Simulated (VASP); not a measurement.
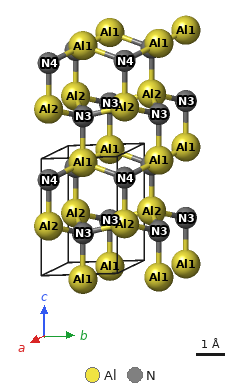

Starting structure of solid AlN (set up in P6_3mc). The picture is a ball-and-stick view of the cell of the calculation, repeated 2 × 2 × 2 with one cell outlined, seen slightly off an axis.

The run lets cell and atoms move.

Level of theory: Kohn-Sham DFT of a periodic cell, PBE, VASP PAW PBE potentials, recommended in VASP.

The input:
```
ALGO = Normal
EDIFF = 1E-7
EDIFFG = -0.002
ENCUT = 200
GGA = PE
IBRION = 2
ISIF = 4
ISMEAR = 0
LASPH = True
LCHARG = False
LREAL = False
LWAVE = False
NELM = 60
NSW = 80
PREC = Accurate
SIGMA = 0.02
```

Command:
```bash
cat potpaw_PBE.64/Al/POTCAR potpaw_PBE.64/N/POTCAR > POTCAR
mpirun -np 1 vasp_std > vasp.out
```

The structure:
```
Al N
1.0
     2.83488    0.00000    0.00000
    -1.41744    2.45508    0.00000
     0.00000    0.00000    4.37625
Al N
2 2
Direct
  0.33333 0.66667 0.99286
  0.66667 0.33333 0.49286
  0.33333 0.66667 0.38714
  0.66667 0.33333 0.88714
```

What does the optimiser find from here?

The largest moves relative to the cell, 0.21 Å, are those of Al1, Al2, N3 and N4. Al2 goes along −c. Largest moves by element: Al 0.21 Å, N 0.21 Å. The drawn cell changes at constant volume: a = b 2.835 → 2.993 Å (+5.6 %), c 4.376 → 3.925 Å (−10.3 %). Near-neighbour distances that change, for instance: Al1–N3 2.651 → 1.962 Å, Al1–N3 (another image) 1.725 → 1.963 Å, Al1–N4 1.701 → 1.728 Å. New near contacts form: Al1–N3 (2.65 → 1.96 Å), Al2–N4 (2.65 → 1.96 Å). Bond angles that change, for instance: N3–Al1–N4 105.8° → 90.0°, Al1–N4–Al2 105.8° → 90.0°, Al1–N4–Al1 112.9° → 120.0°. The space group (tolerance 0.01 Å) goes from P6_3mc (No. 186) to P6_3/mmc (No. 194). After 17 geometry steps the energy has fallen by 55.9 meV per atom. Largest force component: 0.11 eV/Å at the start, 0.00098 eV/Å at the end. Pressure: 17.54 GPa at the start and −9.32 GPa at the end. It ran on 1 thread of Intel(R) Xeon(R) 6975P-C (Granite Rapids), with other jobs on the host.

After the run, drawn alike:

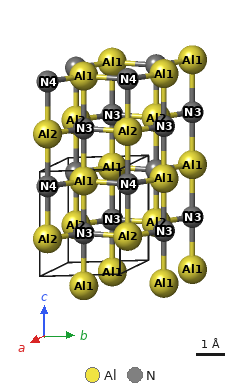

The PBE cell relaxation behind this (4 atoms in its input) took 45 s of wall time on one MPI rank of Intel Xeon 6975P-C (Granite Rapids). The machine was shared with other jobs.

A second look at the settings:

A setting needs another look in the VASP run above. ENCUT = 200 eV lies below the default cutoff (ENMAX) of the N potential. An incomplete basis shows most in the stress, where it acts as a false pressure (Pulay stress), and so also in a relaxed cell. The usual choice for stresses is about 1.3 times the largest ENMAX.

The run was repeated with this line in the INCAR, all else as before:

```
ENCUT = 520
```

|  | first run | second run |
| --- | --- | --- |
| volume per atom, which ISIF = 4 holds fixed (Å³) | 7.61 | 7.61 |
| relaxed length of the first cell vector (Å) | 2.993 | 3.054 |
| relaxed length of the third cell vector (Å) | 3.925 | 3.770 |
| gap on the k mesh (eV) | 4.12 | 4.61 |

With the change the gap rises by 0.49 eV and the third cell vector shrinks by 0.155 Å (3.9 %). As far as this setting goes, the second run's values are the better ones. But the second run ends far from its input cell, whose plane waves it kept, so it should be relaxed again from there. The other settings and the input cell are as before, and weren't tested. The table's cell vectors are those of the input file, which needn't be the axes named or drawn above.

Both runs used VASP 6.6.1, the later one in a build with local bug fixes that don't change this comparison. The second took 5.1 min on one core of an Intel Xeon 6975P-C, on a shared host.
